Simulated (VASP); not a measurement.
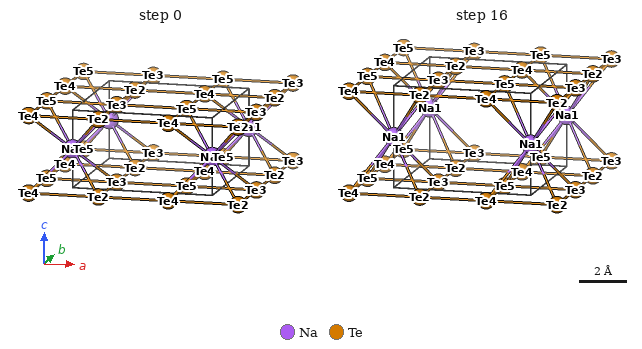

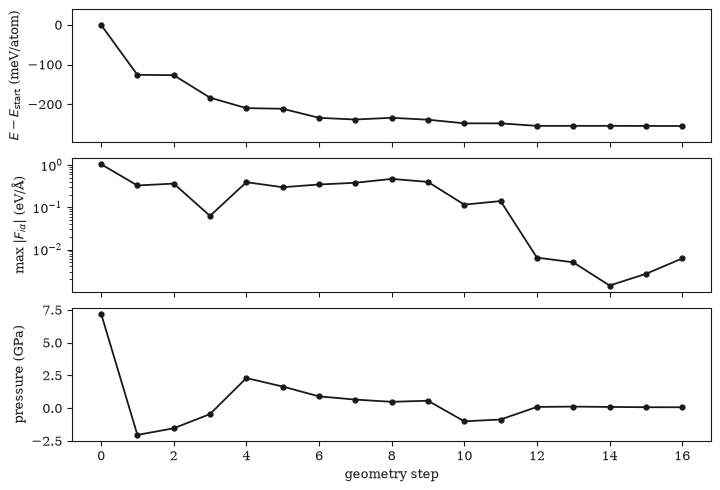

First and last geometry of a relaxation of solid NaTe₄ (a generated structure, set up in P4/mmm), with the history of the run. A ball-and-stick model of the cell of the calculation, seen slightly off an axis.

The run lets cell and atoms move.

Computed with VASP 6.6.1, Kohn-Sham DFT of a periodic cell, PBE with D3(BJ), VASP PAW PBE potentials, recommended.

Input file:
```
SYSTEM = NaTe4
PREC     = Accurate       ! precision mode
ENCUT    = 600            ! plane-wave cutoff, eV
EDIFF    = 1E-6           ! SCF threshold, eV
ISMEAR   = 0              ! smearing method
SIGMA    = 0.1            ! smearing width, eV
LREAL    = .False.        ! projectors in reciprocal space
LASPH    = .True.         ! aspherical terms in the spheres
NELM     = 100            ! most SCF steps
ALGO     = Fast           ! electronic algorithm
ISIF     = 3              ! what is computed and relaxed
LWAVE    = .False.        ! write WAVECAR
LCHARG   = .False.        ! write CHGCAR
GGA      = PE             ! functional
IVDW     = 12             ! dispersion correction
IBRION   = 2              ! ionic algorithm
NSW      = 90             ! ionic steps
EDIFFG   = -0.04          ! ionic threshold
```

Command:
```bash
cat potpaw_PBE.64/Na_pv/POTCAR potpaw_PBE.64/Te/POTCAR > POTCAR
mpirun -np 1 vasp_std > vasp.out
```

> What do the curves and the structures tell?

It converged. The largest moves relative to the cell, 0.072 Å, are those of Te2, Te3, Te4 and Te5. Te3 goes along [1 1 0]. Na stays in place. The drawn cell changes as follows: a = b 6.272 → 6.160 Å (−1.8 %), c 3.446 → 4.528 Å (+31.4 %); the volume changes by +26.8 %. Near-neighbour distances that change, for instance: Te2–Te2 3.446 → 4.528 Å, Na1–Te2 2.808 → 3.192 Å, Te2–Te3 3.136 → 2.978 Å, Te2–Te3 (another image) 3.136 → 3.182 Å. Bond angles that change, for instance: Na1–Te3–Na1 75.7° → 90.4°, Na1–Te3–Te2 56.1° → 60.1°, Na1–Te3–Te2 123.9° → 119.9°. The space group stays P4/mmm (No. 123). The energy falls by 255 meV per atom in 16 geometry steps. Largest force component: 1.1 eV/Å at the start, 0.0062 eV/Å at the end. The pressure goes from 7.22 to 0.07 GPa. The volume changes by over a tenth within one run on a fixed set of plane waves, so the end point should be relaxed again from the new cell.

```tsv
step	E − E(0), meV/atom	largest force component, eV/Å	pressure, GPa	volume, Å³/atom
0	0.00	1.0509	7.22	27.106
1	-125.78	0.3295	-2.04	32.173
2	-126.58	0.3650	-1.53	31.689
3	-183.31	0.0627	-0.45	31.404
4	-209.60	0.3944	2.30	30.897
5	-211.21	0.2995	1.65	31.004
6	-234.01	0.3477	0.90	32.552
7	-238.26	0.3817	0.65	33.464
8	-233.91	0.4714	0.49	35.253
9	-238.80	0.4006	0.57	33.931
10	-247.87	0.1158	-1.00	34.944
11	-247.98	0.1409	-0.87	34.840
12	-254.28	0.0065	0.10	34.107
13	-254.28	0.0050	0.12	34.112
14	-254.28	0.0014	0.09	34.126
15	-254.51	0.0027	0.07	34.244
16	-254.67	0.0062	0.07	34.358
```

Timing: the PBE+D3(BJ) cell relaxation behind this (5 atoms in its input) took 8.2 min on one MPI rank of Intel Xeon Platinum 8559C (Emerald Rapids). The host was shared, so the time is rough.

A second look at the settings:

The output of the VASP run above holds a warning:

```
Your highest band is occupied at some k-points! Unless you are
performing a calculation for an insulator or semiconductor, without
unoccupied bands, you have included TOO FEW BANDS!! Please increase
the parameter NBANDS in file INCAR to ensure that the highest band
is unoccupied at all k-points. It is always recommended to include
a few unoccupied bands to accelerate the convergence of
molecular-dynamics runs (even for insulators or semiconductors),
since the presence of unoccupied bands improves wavefunction
prediction and helps to suppress 'band-crossings'.
```

With 19 bands the highest one wasn't always empty. A run without an empty band can't tell whether further states should be occupied, and if they should, its results are off.

So the calculation was run again with this line in the INCAR, all else as before:

```
NBANDS = 27
```

The warning no longer appears.

|  | first run | second run |
| --- | --- | --- |
| relaxed volume per atom (Å³) | 34.36 | 34.59 |
| relaxed length of the first cell vector (Å) | 6.160 | 6.161 |
| relaxed length of the third cell vector (Å) | 4.528 | 4.557 |

The relaxed cell differs a little between the runs, which may also reflect where each relaxation stopped. The table's cell vectors are those of the input file, which needn't be the axes named or drawn above.

Both runs used VASP 6.6.1, the later one in a build with local bug fixes that don't change this comparison. The second took 10 min on one core of an Intel Xeon 6975P-C, on a shared host.
